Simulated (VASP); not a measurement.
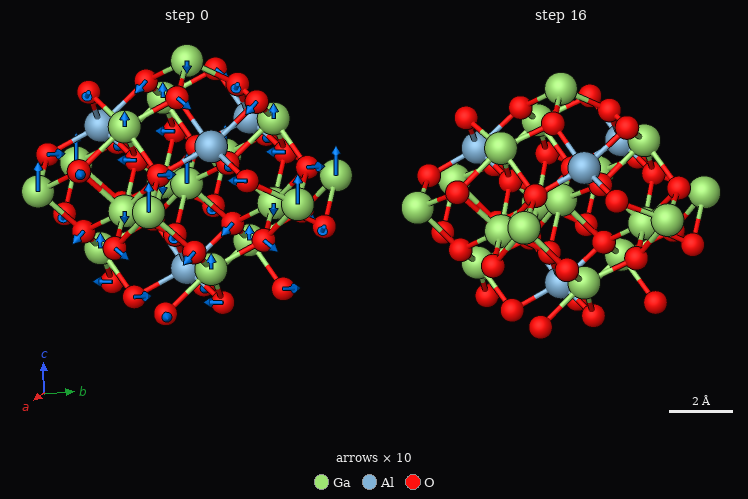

The structure of crystalline AlGa₃O₆ (a generated structure, set up in R3) before (left) and after (right) a relaxation, at one scale. The blue arrows give the displacements (the part carried along by the change of the cell is left out), magnified 10 times.

Style: ball-and-stick. Shown: the atoms within 5.0 Å of the atom that moves most (axes of the conventional cell (3 times the calculation's cell)), slightly off an axis. Lengths and directions refer to the drawn axes.

The run lets cell and atoms move.

The calculation used Kohn-Sham DFT of a periodic cell, LDA, VASP PAW LDA potentials, recommended (VASP).

Input file:
```
SYSTEM = AlGa3O6
PREC = Accurate
ENCUT = 300
EDIFF = 1E-7
ISMEAR = 0
SIGMA = 0.02
LREAL = .FALSE.
LASPH = .TRUE.
NELM = 100
ALGO = Normal
ISIF = 3
LWAVE = .FALSE.
LCHARG = .FALSE.
GGA = CA
IBRION = 2
NSW = 60
EDIFFG = -0.01
KPAR = 4
```

Launched with:
```bash
cat potpaw_LDA.64/Ga_d/POTCAR potpaw_LDA.64/Al/POTCAR potpaw_LDA.64/O/POTCAR > POTCAR
mpirun -np 4 vasp_std > vasp.out
```

Question: Summarise the run.

Answer: A Ga atom moves most relative to the cell: 0.10 Å along +c. Largest moves by element: Ga 0.10 Å, O 0.07 Å, Al 0.02 Å. Cell: a = b 4.932 → 4.745 Å (−3.8 %), c 13.462 → 12.711 Å (−5.6 %). Volume −12.6 %. Near-neighbour distances that change, for instance: Al–O 2.042 → 1.877 Å, Al–O 1.923 → 1.795 Å, Ga–O 1.923 → 1.845 Å, Ga–O 2.042 → 1.984 Å. Among the angles between lasting bonds that change: O–Ga–O 164.2° → 157.1°, Ga–O–Ga 132.2° → 126.6°, O–Ga–O 79.6° → 74.6°. The space group stays R3 (No. 146). Over 16 geometry steps the energy falls by 2.382 eV per cell of the calculation. Largest force component: 0.89 eV/Å at the start, 0.0059 eV/Å at the end. Pressure: −52.70 GPa at the start and 0.02 GPa at the end. At step 1 the optimiser overshot: the energy rose above the start, and later steps came back. The volume changes by over a tenth within one run on a fixed set of plane waves, so the end point should be relaxed again from the new cell.

Time and hardware: the LDA cell relaxation behind this (10 atoms in its input) took 67 s (wall time) on 4 MPI ranks of Intel Xeon Platinum 8259CL (Skylake/Cascade Lake). The host was shared with other jobs.

Follow-up:

There is a fault in the input of the VASP run above. ENCUT = 300 eV lies below the default cutoff (ENMAX) of the O potential. An incomplete basis shows most in the stress, where it acts as a false pressure (Pulay stress), and so also in a relaxed cell. The usual choice for stresses is about 1.3 times the largest ENMAX.

So the calculation was run again with this line in the INCAR, all else as before:

```
ENCUT = 520
```

|  | first run | second run |
| --- | --- | --- |
| relaxed volume per atom (Å³) | 8.26 | 9.20 |
| relaxed length of the first cell vector (Å) | 4.745 | 4.908 |
| relaxed length of the third cell vector (Å) | 5.046 | 5.240 |
| gap on the k mesh (eV) | 4.83 | 3.68 |

With the change the gap falls by 1.15 eV and the relaxed volume per atom grows by 0.94 Å³ (11 %). As far as this setting goes, the second run's values are the better ones. The other settings and the input cell are as before, and weren't tested. The table's cell vectors are those of the input file, which needn't be the axes named or drawn above.

Both runs used VASP 6.6.1, the later one in a build with local bug fixes that don't change this comparison. The second took 221 s on one core of an Intel Xeon Platinum 8259CL, on a shared host.
